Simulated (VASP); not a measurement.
# Geometry relaxation of Ni (part 3 of 3)

Continued. System: Ni (Fm-3m, 1 atom in the cell). Method: Kohn-Sham DFT of a periodic cell, PBE, VASP PAW PBE potentials, recommended, spin-polarised (VASP 6.6.1); cutoff 200 eV, 20×20×20 k-mesh, Gaussian smearing of 0.1 eV, collinear spins. The structure derives from an entry of the Crystallography Open Database.

Geometry of the input (Å; fractional positions):
```
0.0000  1.7619  1.7619
1.7619  0.0000  1.7619
1.7619  1.7619  0.0000
Ni 0.0000  0.0000  0.0000
```

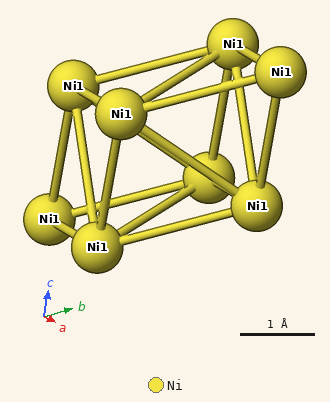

Fig. 1: The geometry at step 4, counting from 0 (ball-and-stick view of the cell of the calculation, seen slightly off an axis; atoms are numbered from 1 in the order of the input).

## Parts of OUTCAR, continued
```
  FORCE on cell =-STRESS in cart. coord.  units (eV):
  Direction    XX          YY          ZZ          XY          YZ          ZX
  --------------------------------------------------------------------------------------
  -------------------------------------------------------------------------------------
  Total       -1.9680176     -1.9680176     -1.9680176      0.0000000     -0.0000000     -0.0000000
  in kB     -327.9919634   -327.9919634   -327.9919634      0.0000000     -0.0000000     -0.0000000
  external PRESSURE =    -327.9919634 kB  Pullay stress =       0.0000000 kB

 VOLUME and BASIS-vectors are now :
 -----------------------------------------------------------------------------
  energy-cutoff  :      200.00
  volume of cell :        9.61
      direct lattice vectors                 reciprocal lattice vectors
     0.000000000  1.687648987  1.687648987    -0.296270139  0.296270139  0.296270139
     1.687648987 -0.000000000  1.687648987     0.296270139 -0.296270139  0.296270139
     1.687648987  1.687648987 -0.000000000     0.296270139  0.296270139 -0.296270139

 POSITION                                       TOTAL-FORCE (eV/Angst)
 -----------------------------------------------------------------------------------
      1.68765     -0.00000      1.68765        -0.000000      0.000000     -0.000000
 -----------------------------------------------------------------------------------
    total drift:                                0.000000      0.000000      0.000000

  FREE ENERGIE OF THE ION-ELECTRON SYSTEM (eV)
  ---------------------------------------------------
  free  energy   TOTEN  =        -5.5975297656 eV

  energy  without entropy=       -5.5816586100  energy(sigma->0) =       -5.58959419

--------------------------------------- Ionic step        5  -------------------------------------------

 number of electron      10.0000087 magnetization       0.0000232

 number of electron      10.0000087 magnetization      -0.0000065

------------------------ aborting loop because EDIFF is reached ----------------------------------------

  FORCE on cell =-STRESS in cart. coord.  units (eV):
  Direction    XX          YY          ZZ          XY          YZ          ZX
  --------------------------------------------------------------------------------------
  -------------------------------------------------------------------------------------
  Total       -0.1421102     -0.1421102     -0.1421102     -0.0000000      0.0000000      0.0000000
  in kB      -24.7401752    -24.7401752    -24.7401752     -0.0000000      0.0000000      0.0000000
  external PRESSURE =     -24.7401752 kB  Pullay stress =       0.0000000 kB

 VOLUME and BASIS-vectors are now :
 -----------------------------------------------------------------------------
  energy-cutoff  :      200.00
  volume of cell :        9.20
      direct lattice vectors                 reciprocal lattice vectors
     0.000000000  1.663289001  1.663289001    -0.300609214  0.300609214  0.300609214
     1.663289001 -0.000000000  1.663289001     0.300609214 -0.300609214  0.300609214
     1.663289001  1.663289001 -0.000000000     0.300609214  0.300609214 -0.300609214

 POSITION                                       TOTAL-FORCE (eV/Angst)
 -----------------------------------------------------------------------------------
      0.00000      0.00000      0.00000         0.000000      0.000000     -0.000000
 -----------------------------------------------------------------------------------
    total drift:                               -0.000000      0.000000     -0.000000

  FREE ENERGIE OF THE ION-ELECTRON SYSTEM (eV)
  ---------------------------------------------------
  free  energy   TOTEN  =        -5.6432374755 eV

  energy  without entropy=       -5.6280827949  energy(sigma->0) =       -5.63566014

--------------------------------------- Ionic step        6  -------------------------------------------

 number of electron      10.0000088 magnetization      -0.0000312

------------------------ aborting loop because EDIFF is reached ----------------------------------------

  FORCE on cell =-STRESS in cart. coord.  units (eV):
  Direction    XX          YY          ZZ          XY          YZ          ZX
  --------------------------------------------------------------------------------------
  -------------------------------------------------------------------------------------
  Total        0.0036640      0.0036640      0.0036640     -0.0000000     -0.0000000     -0.0000000
  in kB        0.6401391      0.6401391      0.6401391     -0.0000000     -0.0000000     -0.0000000
  external PRESSURE =       0.6401391 kB  Pullay stress =       0.0000000 kB

 VOLUME and BASIS-vectors are now :
 -----------------------------------------------------------------------------
  energy-cutoff  :      200.00
  volume of cell :        9.17
      direct lattice vectors                 reciprocal lattice vectors
     0.000000000  1.661316078  1.661316078    -0.300966208  0.300966208  0.300966208
     1.661316078 -0.000000000  1.661316078     0.300966208 -0.300966208  0.300966208
     1.661316078  1.661316078 -0.000000000     0.300966208  0.300966208 -0.300966208

 POSITION                                       TOTAL-FORCE (eV/Angst)
 -----------------------------------------------------------------------------------
      1.66132     -0.00000      1.66132         0.000000     -0.000000      0.000000
 -----------------------------------------------------------------------------------
    total drift:                                0.000000     -0.000000      0.000000

  FREE ENERGIE OF THE ION-ELECTRON SYSTEM (eV)
  ---------------------------------------------------
  free  energy   TOTEN  =        -5.6434881269 eV

  energy  without entropy=       -5.6283947463  energy(sigma->0) =       -5.63594144

--------------------------------------- Ionic step        7  -------------------------------------------

 number of electron      10.0000088 magnetization       0.0003466

------------------------ aborting loop because EDIFF is reached ----------------------------------------

  FORCE on cell =-STRESS in cart. coord.  units (eV):
  Direction    XX          YY          ZZ          XY          YZ          ZX
  --------------------------------------------------------------------------------------
  -------------------------------------------------------------------------------------
  Total       -0.0131825     -0.0131825     -0.0131825      0.0000000      0.0000000      0.0000000
  in kB       -2.3021415     -2.3021415     -2.3021415      0.0000000      0.0000000      0.0000000
  external PRESSURE =      -2.3021415 kB  Pullay stress =       0.0000000 kB

 VOLUME and BASIS-vectors are now :
 -----------------------------------------------------------------------------
  energy-cutoff  :      200.00
  volume of cell :        9.17
      direct lattice vectors                 reciprocal lattice vectors
    -0.000000000  1.661559454  1.661559454    -0.300922124  0.300922124  0.300922124
     1.661559454 -0.000000000  1.661559454     0.300922124 -0.300922124  0.300922124
     1.661559454  1.661559454 -0.000000000     0.300922124  0.300922124 -0.300922124

 POSITION                                       TOTAL-FORCE (eV/Angst)
 -----------------------------------------------------------------------------------
     -0.00000      1.66156      1.66156         0.000000     -0.000000     -0.000000
 -----------------------------------------------------------------------------------
    total drift:                               -0.000000     -0.000000      0.000000

  FREE ENERGIE OF THE ION-ELECTRON SYSTEM (eV)
  ---------------------------------------------------
  free  energy   TOTEN  =        -5.6434850697 eV

  energy  without entropy=       -5.6283841466  energy(sigma->0) =       -5.63593461

--------------------------------------- Ionic step        8  -------------------------------------------

 number of electron      10.0000088 magnetization       0.0002151

 Free energy of the ion-electron system (eV)
  ---------------------------------------------------
  ext. energy  EPLUGINS =         0.00000000
  ---------------------------------------------------
  free energy    TOTEN  =        -5.64348815 eV

  energy without entropy =       -5.62839375  energy(sigma->0) =       -5.63594095

 E-fermi :  11.7038     XC(G=0): -14.2840

 val. band max:       11.6963555625   @ k =   0.4500   0.1500   0.0000
 cond. band min:      11.7041409595   @ k =   0.5000   0.1500   0.0000
 fundamental gap:      0.0077853970
 Fermi energy:        11.7037714731

 spin component 1

 k-point     1 :       0.0000    0.0000    0.0000
  band No.  band energies     occupation
      1       1.7424      1.00000
      2       9.3501      1.00000
      3       9.3501      1.00000
      4       9.3502      1.00000
      5      10.7411      1.00000
      6      10.7411      1.00000
      7      37.2057      0.00000
      8      42.4422      0.00000
      9      42.4424      0.00000

 k-point     2 :       0.0500    0.0000    0.0000
  band No.  band energies     occupation
      1       1.8540      1.00000
      2       9.3166      1.00000
      3       9.3800      1.00000
      4       9.3800      1.00000
      5      10.7289      1.00000
      6      10.7289      1.00000
      7      37.0463      0.00000
      8      41.0367      0.00000
      9      42.3085      0.00000

 k-point     3 :       0.1000    0.0000    0.0000
  band No.  band energies     occupation
      1       2.1843      1.00000
      2       9.2244      1.00000
      3       9.4601      1.00000
      4       9.4601      1.00000
      5      10.7382      1.00000
      6      10.7382      1.00000
      7      36.1084      0.00000
      8      39.2154      0.00000
      9      42.0109      0.00000

 k-point     4 :       0.1500    0.0000    0.0000
  band No.  band energies     occupation
      1       2.7177      1.00000
      2       9.0975      1.00000
      3       9.5592      1.00000
      4       9.5592      1.00000
      5      10.7212      1.00000
      6      10.7212      1.00000
      7      33.8816      0.00000
      8      38.4648      0.00000
      9      41.6251      0.00000

 k-point     5 :       0.2000    0.0000    0.0000
  band No.  band energies     occupation
      1       3.4235      1.00000
      2       8.9378      1.00000
      3       9.6222      1.00000
      4       9.6222      1.00000
      5      10.7604      1.00000
      6      10.7604      1.00000
      7      31.1563      0.00000
      8      38.0275      0.00000
      9      41.2395      0.00000

 [... the levels of 18 k-points are left out ...]

 k-point    24 :      -0.3500    0.0500    0.0000
  band No.  band energies     occupation
      1       5.9542      1.00000
      2       9.3684      1.00000
      3       9.4414      1.00000
      4       9.5001      1.00000
      5      11.2358      1.00000
      6      11.6642      0.71200
      7      22.8236      0.00000
      8      35.5985      0.00000
      9      38.7845      0.00000

 [... further k-points ...]

 spin component 2

 k-point     1 :       0.0000    0.0000    0.0000
  band No.  band energies     occupation
      1       1.7424      1.00000
      2       9.3504      1.00000
      3       9.3504      1.00000
      4       9.3504      1.00000
      5      10.7412      1.00000
      6      10.7412      1.00000
      7      37.2057      0.00000
      8      42.4423      0.00000
      9      42.4423      0.00000

 k-point     2 :       0.0500    0.0000    0.0000
  band No.  band energies     occupation
      1       1.8540      1.00000
      2       9.3169      1.00000
      3       9.3802      1.00000
      4       9.3803      1.00000
      5      10.7291      1.00000
      6      10.7291      1.00000
      7      37.0463      0.00000
      8      41.0367      0.00000
      9      42.3086      0.00000

 k-point     3 :       0.1000    0.0000    0.0000
  band No.  band energies     occupation
      1       2.1843      1.00000
      2       9.2246      1.00000
      3       9.4603      1.00000
      4       9.4603      1.00000
      5      10.7383      1.00000
      6      10.7383      1.00000
      7      36.1083      0.00000
      8      39.2154      0.00000
      9      42.0110      0.00000

 k-point     4 :       0.1500    0.0000    0.0000
  band No.  band energies     occupation
      1       2.7177      1.00000
      2       9.0977      1.00000
      3       9.5594      1.00000
      4       9.5595      1.00000
      5      10.7214      1.00000
      6      10.7214      1.00000
      7      33.8816      0.00000
      8      38.4648      0.00000
      9      41.6252      0.00000

 k-point     5 :       0.2000    0.0000    0.0000
  band No.  band energies     occupation
      1       3.4235      1.00000
      2       8.9380      1.00000
      3       9.6225      1.00000
      4       9.6225      1.00000
      5      10.7606      1.00000
      6      10.7606      1.00000
      7      31.1563      0.00000
      8      38.0274      0.00000
      9      41.2395      0.00000

 [... the levels of 18 k-points are left out ...]

 k-point    24 :      -0.3500    0.0500    0.0000
  band No.  band energies     occupation
      1       5.9543      1.00000
      2       9.3686      1.00000
      3       9.4416      1.00000
      4       9.5002      1.00000
      5      11.2360      1.00000
      6      11.6644      0.71096
      7      22.8236      0.00000
      8      35.5984      0.00000
      9      38.7845      0.00000

 [... further k-points ...]

------------------------ aborting loop because EDIFF is reached ----------------------------------------

  FORCE on cell =-STRESS in cart. coord.  units (eV):
  Direction    XX          YY          ZZ          XY          YZ          ZX
  --------------------------------------------------------------------------------------
  -------------------------------------------------------------------------------------
  Total        0.0004098      0.0004098      0.0004098     -0.0000000     -0.0000000     -0.0000000
  in kB        0.0715903      0.0715903      0.0715903     -0.0000000     -0.0000000     -0.0000000
  external PRESSURE =       0.0715903 kB  Pullay stress =       0.0000000 kB

 VOLUME and BASIS-vectors are now :
 -----------------------------------------------------------------------------
  energy-cutoff  :      200.00
  volume of cell :        9.17
      direct lattice vectors                 reciprocal lattice vectors
    -0.000000000  1.661347562  1.661347562    -0.300960504  0.300960504  0.300960504
     1.661347562 -0.000000000  1.661347562     0.300960504 -0.300960504  0.300960504
     1.661347562  1.661347562 -0.000000000     0.300960504  0.300960504 -0.300960504

 POSITION                                       TOTAL-FORCE (eV/Angst)
 -----------------------------------------------------------------------------------
      1.66135     -0.00000      1.66135        -0.000000     -0.000000     -0.000000
 -----------------------------------------------------------------------------------
    total drift:                                0.000000     -0.000000      0.000000

  FREE ENERGIE OF THE ION-ELECTRON SYSTEM (eV)
  ---------------------------------------------------
  free  energy   TOTEN  =        -5.6434881496 eV

  energy  without entropy=       -5.6283937492  energy(sigma->0) =       -5.63594095

 reached required accuracy - stopping structural energy minimisation

 total charge

# of ion       s       p       d       tot
------------------------------------------
    1        0.573   0.663   8.507   9.743

 magnetization (x)

# of ion       s       p       d       tot
------------------------------------------
    1       -0.000  -0.000   0.000   0.000
```

## CONTCAR
```
Ni
   1.00000000000000
    -0.0000000000000000    1.6613475617490172    1.6613475617490172
     1.6613475617490172   -0.0000000000000000    1.6613475617490172
     1.6613475617490172    1.6613475617490172   -0.0000000000000000
  Ni
     1
Direct
     0.0000000000000000    1.0000000000000000    0.0000000000000000

  0.00000000E+00  0.00000000E+00  0.00000000E+00
```

## Trajectory as extended XYZ (Å, eV, eV/Å), 8 frames, from step=0 to step=7
```
1
Lattice="0.0000 1.7619 1.7619 1.7619 0.0000 1.7619 1.7619 1.7619 0.0000" Properties=species:S:1:pos:R:3:forces:R:3 step=0 energy=-4.99484
Ni    0.0000    0.0000    0.0000    0.0000   0.0000   0.0000
1
Lattice="0.0000 1.0629 1.0629 1.0629 -0.0000 1.0629 1.0629 1.0629 -0.0000" Properties=species:S:1:pos:R:3:forces:R:3 step=1 energy=50.49066
Ni    1.0629    0.0000    1.0629    0.0000   0.0000   0.0000
1
Lattice="0.0000 1.7152 1.7152 1.7152 -0.0000 1.7152 1.7152 1.7152 -0.0000" Properties=species:S:1:pos:R:3:forces:R:3 step=2 energy=-5.45006
Ni    1.7152    3.4303    1.7152    0.0000   0.0000   0.0000
1
Lattice="0.0000 1.6876 1.6876 1.6876 -0.0000 1.6876 1.6876 1.6876 -0.0000" Properties=species:S:1:pos:R:3:forces:R:3 step=3 energy=-5.59753
Ni    1.6876    0.0000    1.6876    0.0000   0.0000   0.0000
1
Lattice="0.0000 1.6633 1.6633 1.6633 -0.0000 1.6633 1.6633 1.6633 -0.0000" Properties=species:S:1:pos:R:3:forces:R:3 step=4 energy=-5.64324
Ni    0.0000    0.0000    0.0000    0.0000   0.0000   0.0000
1
Lattice="0.0000 1.6613 1.6613 1.6613 -0.0000 1.6613 1.6613 1.6613 -0.0000" Properties=species:S:1:pos:R:3:forces:R:3 step=5 energy=-5.64349
Ni    1.6613    0.0000    1.6613    0.0000   0.0000   0.0000
1
Lattice="-0.0000 1.6616 1.6616 1.6616 -0.0000 1.6616 1.6616 1.6616 -0.0000" Properties=species:S:1:pos:R:3:forces:R:3 step=6 energy=-5.64349
Ni    0.0000    1.6616    1.6616    0.0000   0.0000   0.0000
1
Lattice="-0.0000 1.6613 1.6613 1.6613 -0.0000 1.6613 1.6613 1.6613 -0.0000" Properties=species:S:1:pos:R:3:forces:R:3 step=7 energy=-5.64349
Ni    1.6613    0.0000    1.6613    0.0000   0.0000   0.0000
```

## Summary

```csv
quantity,value
outcome,converged
space group (tolerance 0.01 Å),Fm-3m (225)
electrons treated,10
free energy,−5.6435 eV
gap on the k-point mesh,none (metallic)
net moment of the cell,0.00 μB
pressure,0.01 GPa
final volume,9.17 Å³
largest force (length of the vector) at the end,under 0.001 eV/Å
final cell,"a = 2.350 Å, b = 2.350 Å, c = 2.350 Å, α = 60.00°, β = 60.00°, γ = 60.00°"
wall time,1.8 min
peak memory,0.14 GiB
```

## Notes

The volume changed by more than 5 % on the plane waves of the start, so the result carries a basis error; a second relaxation from the end is advised.

Hardware used: one MPI rank of Intel Xeon Platinum 8259CL (Skylake/Cascade Lake). The host was shared with other jobs.

Follow-up:

There is a fault in the input of the VASP run above. ENCUT = 200 eV lies below the default cutoff (ENMAX) of the Ni potential. An incomplete basis shows most in the stress, where it acts as a false pressure (Pulay stress), and so also in a relaxed cell. The usual choice for stresses is about 1.3 times the largest ENMAX.

The run was repeated with this line in the INCAR, all else as before:

```
ENCUT = 360
```

|  | first run | second run |
| --- | --- | --- |
| relaxed volume per atom (Å³) | 9.17 | 10.85 |
| relaxed length of the first cell vector (Å) | 2.350 | 2.485 |
| size of the cell's net moment (μB) | 0.00 | 0.63 |

With the change the relaxed volume per atom grows by 1.68 Å³ (18 %) and the net moment rises by 0.63 μB. The two runs also end with different moments, so these changes may include one of magnetic state.

Both runs used VASP 6.6.1, the later one in a build with local bug fixes that don't change this comparison. The second took 24 s on one core of an Intel Xeon 6975P-C, on a shared host.

Command line:

```sh
cat potpaw_PBE.64/Ni/POTCAR > POTCAR
mpirun -np 1 vasp_std > vasp.out
```
